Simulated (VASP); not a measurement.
Geometry relaxation of HfZrSe₃ (part 2 of 2)

HfZrSe₃ (5 atoms in the cell); Kohn-Sham DFT of a periodic cell, PBE, VASP PAW PBE potentials, recommended, no spin polarisation (VASP 6.6.1); cutoff 520 eV, 3×3×3 k-mesh, Gaussian smearing of 0.15 eV. The structure was made by a generator; it need not be a known phase.

Geometry of the input (Å; fractional positions):
```
4.9741  0.0000  0.0000
0.0000  4.9741  0.0000
0.0000  0.0000  4.9741
Zr 0.5000  0.5000  0.5000
Hf 0.0000  0.0000  0.0000
Se 0.5000  0.0000  0.0000
Se 0.0000  0.5000  0.0000
Se 0.0000  0.0000  0.5000
```

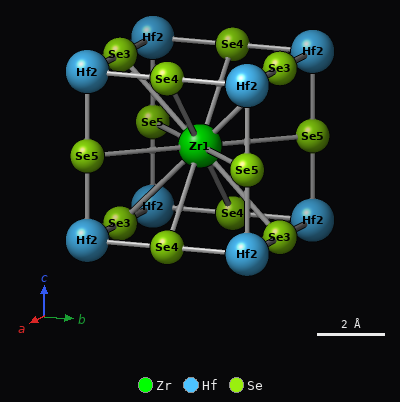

Fig. 1: The geometry at step 1, counting from 0 (ball-and-stick view of the cell of the calculation, seen slightly off an axis; atoms are numbered from 1 in the order of the input).

## Parts of OUTCAR, continued
```
 E-fermi :   5.4261     XC(G=0):  -9.9144

 val. band max:        5.4185603180   @ k =   0.3333   0.0000   0.0000
 cond. band min:       5.4295254897   @ k =   0.3333   0.3333   0.3333
 fundamental gap:      0.0109651717
 Fermi energy:         5.4261335844

 k-point     1 :       0.0000    0.0000    0.0000
  band No.  band energies     occupation
      1     -45.5553      2.00000
      2     -26.0475      2.00000
      3     -26.0475      2.00000
      4     -26.0475      2.00000
      5     -23.4863      2.00000
      6     -23.4863      2.00000
      7     -23.4863      2.00000
      8      -9.2125      2.00000
      9      -7.7393      2.00000
     10      -7.7393      2.00000
     11       0.8148      2.00000
     12       0.8148      2.00000
     13       0.8148      2.00000
     14       3.3375      2.00000
     15       3.3375      2.00000
     16       3.3375      2.00000
     17       4.3558      2.00000
     18       4.3558      2.00000
     19       4.3558      2.00000
     20       4.5659      2.00000
     21       4.5659      2.00000
     22       4.5659      2.00000
     23       4.9167      2.00000
     24       5.0911      1.99841

 k-point     2 :       0.3333    0.0000    0.0000
  band No.  band energies     occupation
      1     -45.5552      2.00000
      2     -26.0553      2.00000
      3     -26.0469      2.00000
      4     -26.0469      2.00000
      5     -23.4889      2.00000
      6     -23.4861      2.00000
      7     -23.4861      2.00000
      8      -8.8710      2.00000
      9      -7.7133      2.00000
     10      -7.7101      2.00000
     11       0.1053      2.00000
     12       1.0091      2.00000
     13       1.0091      2.00000
     14       1.8552      2.00000
     15       2.0122      2.00000
     16       2.0122      2.00000
     17       2.3692      2.00000
     18       3.9274      2.00000
     19       3.9274      2.00000
     20       4.9247      2.00000
     21       5.4186      1.05692
     22       5.7743      0.00103
     23       6.4280      0.00000
     24       6.5238      0.00000

 k-point     3 :       0.3333    0.3333    0.0000
  band No.  band energies     occupation
      1     -45.5552      2.00000
      2     -26.0548      2.00000
      3     -26.0548      2.00000
      4     -26.0464      2.00000
      5     -23.4886      2.00000
      6     -23.4884      2.00000
      7     -23.4859      2.00000
      8      -8.5174      2.00000
      9      -7.6785      2.00000
     10      -7.6585      2.00000
     11      -0.4058      2.00000
     12       0.1667      2.00000
     13       0.7933      2.00000
     14       1.1592      2.00000
     15       1.6719      2.00000
     16       2.1985      2.00000
     17       2.5130      2.00000
     18       2.8533      2.00000
     19       3.9809      2.00000
     20       5.3897      1.26860
     21       5.8763      0.00002
     22       6.2150      0.00000
     23       6.2374      0.00000
     24       7.4768      0.00000

 k-point     4 :       0.3333    0.3333    0.3333
  band No.  band energies     occupation
      1     -45.5552      2.00000
      2     -26.0543      2.00000
      3     -26.0542      2.00000
      4     -26.0542      2.00000
      5     -23.4883      2.00000
      6     -23.4882      2.00000
      7     -23.4882      2.00000
      8      -8.1017      2.00000
      9      -7.6366      2.00000
     10      -7.6366      2.00000
     11      -0.8255      2.00000
     12       0.1871      2.00000
     13       0.3244      2.00000
     14       0.3244      2.00000
     15       0.9739      2.00000
     16       0.9739      2.00000
     17       3.7680      2.00000
     18       3.7680      2.00000
     19       4.4342      2.00000
     20       5.4295      0.97449
     21       5.5735      0.16466
     22       5.5735      0.16465
     23       6.6517      0.00000
     24       7.3825      0.00000

------------------------ aborting loop because EDIFF is reached ----------------------------------------

  FORCE on cell =-STRESS in cart. coord.  units (eV):
  Direction    XX          YY          ZZ          XY          YZ          ZX
  --------------------------------------------------------------------------------------
  -------------------------------------------------------------------------------------
  Total        4.1193359      4.1193359      4.1193359      0.0000000      0.0000000     -0.0000000
  in kB       53.6287935     53.6287935     53.6287935      0.0000000      0.0000000     -0.0000000
  external PRESSURE =      53.6287935 kB  Pullay stress =       0.0000000 kB

 VOLUME and BASIS-vectors are now :
 -----------------------------------------------------------------------------
  energy-cutoff  :      520.00
  volume of cell :      123.07
      direct lattice vectors                 reciprocal lattice vectors
     4.974085580  0.000000000  0.000000000     0.201041977  0.000000000  0.000000000
     0.000000000  4.974085580  0.000000000     0.000000000  0.201041977  0.000000000
     0.000000000  0.000000000  4.974085580     0.000000000  0.000000000  0.201041977

 POSITION                                       TOTAL-FORCE (eV/Angst)
 -----------------------------------------------------------------------------------
      2.48704      2.48704      2.48704         0.000000      0.000000      0.000000
      0.00000      0.00000      0.00000         0.000000      0.000000      0.000000
      2.48704      0.00000      0.00000         0.000000      0.000000      0.000000
      0.00000      2.48704      0.00000         0.000000      0.000000      0.000000
      0.00000      0.00000      2.48704         0.000000      0.000000      0.000000
 -----------------------------------------------------------------------------------
    total drift:                                0.000000      0.000000      0.000000

  FREE ENERGIE OF THE ION-ELECTRON SYSTEM (eV)
  ---------------------------------------------------
  free  energy   TOTEN  =       -30.2988005852 eV

  energy  without entropy=      -30.2003096096  energy(sigma->0) =      -30.24955510

--------------------------------------- Ionic step        2  -------------------------------------------

 number of electron      40.0000015 magnetization

------------------------ aborting loop because EDIFF is reached ----------------------------------------

  FORCE on cell =-STRESS in cart. coord.  units (eV):
  Direction    XX          YY          ZZ          XY          YZ          ZX
  --------------------------------------------------------------------------------------
  -------------------------------------------------------------------------------------
  Total       -3.1172266     -3.1172266     -3.1172266     -0.0000000      0.0000000      0.0000000
  in kB      -36.1042232    -36.1042232    -36.1042232     -0.0000000      0.0000000      0.0000000
  external PRESSURE =     -36.1042232 kB  Pullay stress =       0.0000000 kB

 VOLUME and BASIS-vectors are now :
 -----------------------------------------------------------------------------
  energy-cutoff  :      520.00
  volume of cell :      138.33
      direct lattice vectors                 reciprocal lattice vectors
     5.171783293  0.000000000 -0.000000000     0.193356903 -0.000000000 -0.000000000
     0.000000000  5.171783293 -0.000000000    -0.000000000  0.193356903 -0.000000000
     0.000000000  0.000000000  5.171783293     0.000000000  0.000000000  0.193356903

 POSITION                                       TOTAL-FORCE (eV/Angst)
 -----------------------------------------------------------------------------------
      2.58589      2.58589      2.58589         0.000000      0.000000      0.000000
      0.00000      0.00000      0.00000        -0.000000     -0.000000      0.000000
      2.58589      0.00000     -0.00000        -0.000000      0.000000      0.000000
      0.00000      2.58589     -0.00000        -0.000000     -0.000000      0.000000
      0.00000      0.00000      2.58589         0.000000      0.000000      0.000000
 -----------------------------------------------------------------------------------
    total drift:                               -0.000000      0.000000      0.000000

  FREE ENERGIE OF THE ION-ELECTRON SYSTEM (eV)
  ---------------------------------------------------
  free  energy   TOTEN  =       -30.3365441805 eV

  energy  without entropy=      -30.2299870213  energy(sigma->0) =      -30.28326560

--------------------------------------- Ionic step        3  -------------------------------------------

 number of electron      40.0000018 magnetization

 Free energy of the ion-electron system (eV)
  ---------------------------------------------------
  ext. energy  EPLUGINS =         0.00000000
  ---------------------------------------------------
  free energy    TOTEN  =       -30.42302094 eV

  energy without entropy =      -30.31993184  energy(sigma->0) =      -30.37147639

 E-fermi :   4.8711     XC(G=0):  -9.6381

 val. band max:        4.8697137087   @ k =   0.3333   0.0000   0.0000
 cond. band min:       5.0054318996   @ k =   0.3333   0.3333   0.3333
 fundamental gap:      0.1357181909
 Fermi energy:         4.8710634647

 k-point     1 :       0.0000    0.0000    0.0000
  band No.  band energies     occupation
      1     -46.1590      2.00000
      2     -26.8166      2.00000
      3     -26.8166      2.00000
      4     -26.8166      2.00000
      5     -24.0881      2.00000
      6     -24.0881      2.00000
      7     -24.0881      2.00000
      8      -9.4666      2.00000
      9      -8.1432      2.00000
     10      -8.1432      2.00000
     11       0.4282      2.00000
     12       0.4282      2.00000
     13       0.4282      2.00000
     14       2.8788      2.00000
     15       2.8788      2.00000
     16       2.8788      2.00000
     17       3.7097      2.00000
     18       3.7097      2.00000
     19       3.7097      2.00000
     20       4.1324      2.00000
     21       4.1324      2.00000
     22       4.1324      2.00000
     23       4.4330      1.99996
     24       4.4796      1.99978

 k-point     2 :       0.3333    0.0000    0.0000
  band No.  band energies     occupation
      1     -46.1590      2.00000
      2     -26.8220      2.00000
      3     -26.8162      2.00000
      4     -26.8162      2.00000
      5     -24.0899      2.00000
      6     -24.0879      2.00000
      7     -24.0879      2.00000
      8      -9.1619      2.00000
      9      -8.1362      2.00000
     10      -8.1225      2.00000
     11      -0.2646      2.00000
     12       0.6273      2.00000
     13       0.6273      2.00000
     14       1.4127      2.00000
     15       1.6583      2.00000
     16       1.6583      2.00000
     17       2.0186      2.00000
     18       3.3266      2.00000
     19       3.3266      2.00000
     20       4.4596      1.99990
     21       4.8697      1.01015
     22       5.2056      0.00161
     23       5.6654      0.00000
     24       5.6779      0.00000

 k-point     3 :       0.3333    0.3333    0.0000
  band No.  band energies     occupation
      1     -46.1589      2.00000
      2     -26.8216      2.00000
      3     -26.8216      2.00000
      4     -26.8158      2.00000
      5     -24.0897      2.00000
      6     -24.0896      2.00000
      7     -24.0878      2.00000
      8      -8.8464      2.00000
      9      -8.1069      2.00000
     10      -8.0981      2.00000
     11      -0.7537      2.00000
     12      -0.1177      2.00000
     13       0.4058      2.00000
     14       0.8068      2.00000
     15       1.3567      2.00000
     16       1.7975      2.00000
     17       2.0838      2.00000
     18       2.3098      2.00000
     19       3.4749      2.00000
     20       4.8465      1.18346
     21       5.2693      0.00017
     22       5.3840      0.00000
     23       5.5263      0.00000
     24       5.6446      0.00000

 k-point     4 :       0.3333    0.3333    0.3333
  band No.  band energies     occupation
      1     -46.1589      2.00000
      2     -26.8213      2.00000
      3     -26.8212      2.00000
      4     -26.8212      2.00000
      5     -24.0895      2.00000
      6     -24.0894      2.00000
      7     -24.0894      2.00000
      8      -8.4874      2.00000
      9      -8.0798      2.00000
     10      -8.0798      2.00000
     11      -1.2092      2.00000
     12      -0.0833      2.00000
     13       0.0765      2.00000
     14       0.0765      2.00000
     15       0.5729      2.00000
     16       0.5729      2.00000
     17       3.2653      2.00000
     18       3.2653      2.00000
     19       3.8787      2.00000
     20       4.8637      1.05542
     21       5.0054      0.20521
     22       5.0054      0.20520
     23       5.8213      0.00000
     24       5.8343      0.00000

------------------------ aborting loop because EDIFF is reached ----------------------------------------

  FORCE on cell =-STRESS in cart. coord.  units (eV):
  Direction    XX          YY          ZZ          XY          YZ          ZX
  --------------------------------------------------------------------------------------
  -------------------------------------------------------------------------------------
  Total        0.0351243      0.0351243      0.0351243     -0.0000000     -0.0000000     -0.0000000
  in kB        0.4294967      0.4294967      0.4294967     -0.0000000     -0.0000000     -0.0000000
  external PRESSURE =       0.4294967 kB  Pullay stress =       0.0000000 kB

 VOLUME and BASIS-vectors are now :
 -----------------------------------------------------------------------------
  energy-cutoff  :      520.00
  volume of cell :      131.03
      direct lattice vectors                 reciprocal lattice vectors
     5.079091161  0.000000000 -0.000000000     0.196885618 -0.000000000 -0.000000000
     0.000000000  5.079091161 -0.000000000    -0.000000000  0.196885618 -0.000000000
     0.000000000  0.000000000  5.079091161     0.000000000  0.000000000  0.196885618

 POSITION                                       TOTAL-FORCE (eV/Angst)
 -----------------------------------------------------------------------------------
      2.53955      2.53955      2.53955         0.000000      0.000000      0.000000
      0.00000      0.00000      0.00000        -0.000000      0.000000      0.000000
      2.53955      0.00000     -0.00000        -0.000000      0.000000      0.000000
      0.00000      2.53955     -0.00000         0.000000     -0.000000      0.000000
      0.00000      0.00000      2.53955        -0.000000      0.000000      0.000000
 -----------------------------------------------------------------------------------
    total drift:                                0.000000      0.000000      0.000000

  FREE ENERGIE OF THE ION-ELECTRON SYSTEM (eV)
  ---------------------------------------------------
  free  energy   TOTEN  =       -30.4230209353 eV

  energy  without entropy=      -30.3199318416  energy(sigma->0) =      -30.37147639

 reached required accuracy - stopping structural energy minimisation
```

## CONTCAR
```
HfZrSe3
   1.00000000000000
     5.0790911610762031    0.0000000000000000   -0.0000000000000000
     0.0000000000000000    5.0790911610762031   -0.0000000000000000
     0.0000000000000000    0.0000000000000000    5.0790911610762031
  Zr              Hf              Se
     1     1     3
Direct
     0.5000000000000000    0.5000000000000000    0.5000000000000000
     0.0000000000000000    0.0000000000000000    0.0000000000000000
     0.5000000000000000    0.0000000000000000    0.0000000000000000
     0.0000000000000000    0.5000000000000000    0.0000000000000000
     0.0000000000000000    0.0000000000000000    0.5000000000000000

  0.00000000E+00  0.00000000E+00  0.00000000E+00
  0.00000000E+00  0.00000000E+00  0.00000000E+00
  0.00000000E+00  0.00000000E+00  0.00000000E+00
  0.00000000E+00  0.00000000E+00  0.00000000E+00
  0.00000000E+00  0.00000000E+00  0.00000000E+00
```

## Trajectory as extended XYZ (Å, eV, eV/Å), 3 frames, from step=0 to step=2
```
5
Lattice="4.9741 0.0000 0.0000 0.0000 4.9741 0.0000 0.0000 0.0000 4.9741" Properties=species:S:1:pos:R:3:forces:R:3 step=0 energy=-30.29880
Zr    2.4870    2.4870    2.4870    0.0000   0.0000   0.0000
Hf    0.0000    0.0000    0.0000    0.0000   0.0000   0.0000
Se    2.4870    0.0000    0.0000    0.0000   0.0000   0.0000
Se    0.0000    2.4870    0.0000    0.0000   0.0000   0.0000
Se    0.0000    0.0000    2.4870    0.0000   0.0000   0.0000
5
Lattice="5.1718 0.0000 -0.0000 0.0000 5.1718 -0.0000 0.0000 0.0000 5.1718" Properties=species:S:1:pos:R:3:forces:R:3 step=1 energy=-30.33654
Zr    2.5859    2.5859    2.5859    0.0000   0.0000   0.0000
Hf    0.0000    0.0000    0.0000    0.0000   0.0000   0.0000
Se    2.5859    0.0000    0.0000    0.0000   0.0000   0.0000
Se    0.0000    2.5859    0.0000    0.0000   0.0000   0.0000
Se    0.0000    0.0000    2.5859    0.0000   0.0000   0.0000
5
Lattice="5.0791 0.0000 -0.0000 0.0000 5.0791 -0.0000 0.0000 0.0000 5.0791" Properties=species:S:1:pos:R:3:forces:R:3 step=2 energy=-30.42302
Zr    2.5395    2.5395    2.5395    0.0000   0.0000   0.0000
Hf    0.0000    0.0000    0.0000    0.0000   0.0000   0.0000
Se    2.5395    0.0000    0.0000    0.0000   0.0000   0.0000
Se    0.0000    2.5395    0.0000    0.0000   0.0000   0.0000
Se    0.0000    0.0000    2.5395    0.0000   0.0000   0.0000
```

Time and hardware: the PBE cell relaxation behind this (5 atoms in its input) needed 18 s of wall time on 2 MPI ranks of Intel Xeon Platinum 8488C (Sapphire Rapids). Launch command: `mpirun -np 2 vasp_std > vasp.out`. The host was shared with other jobs, which can slow a run.

Refining the calculation:

There is a warning in the output of the VASP run above:

```
Your highest band is occupied at some k-points! Unless you are
performing a calculation for an insulator or semiconductor, without
unoccupied bands, you have included TOO FEW BANDS!! Please increase
the parameter NBANDS in file INCAR to ensure that the highest band
is unoccupied at all k-points. It is always recommended to include
a few unoccupied bands to accelerate the convergence of
molecular-dynamics runs (even for insulators or semiconductors),
since the presence of unoccupied bands improves wavefunction
prediction and helps to suppress 'band-crossings'.
```

With 24 bands the highest one wasn't always empty. A run without an empty band can't tell whether further states should be occupied, and if they should, its results are off.

So the calculation was run again with this line in the INCAR, and nothing else changed:

```
NBANDS = 34
```

The warning no longer appears.

|  | first run | second run |
| --- | --- | --- |
| energy per atom, σ → 0 (eV) | -6.0743 | -6.0809 |
| relaxed volume per atom (Å³) | 26.21 | 26.17 |
| relaxed length of the first cell vector (Å) | 5.079 | 5.077 |

With the change the energy per atom falls by 0.0066 eV. As far as this setting goes, the second run's values are the better ones. The other settings and the input cell are as before, and weren't tested.

Both runs used VASP 6.6.1, the later one in a build with local bug fixes that don't change this comparison. The second took 27 s on one core of an Intel Xeon 6975P-C, on a shared host.
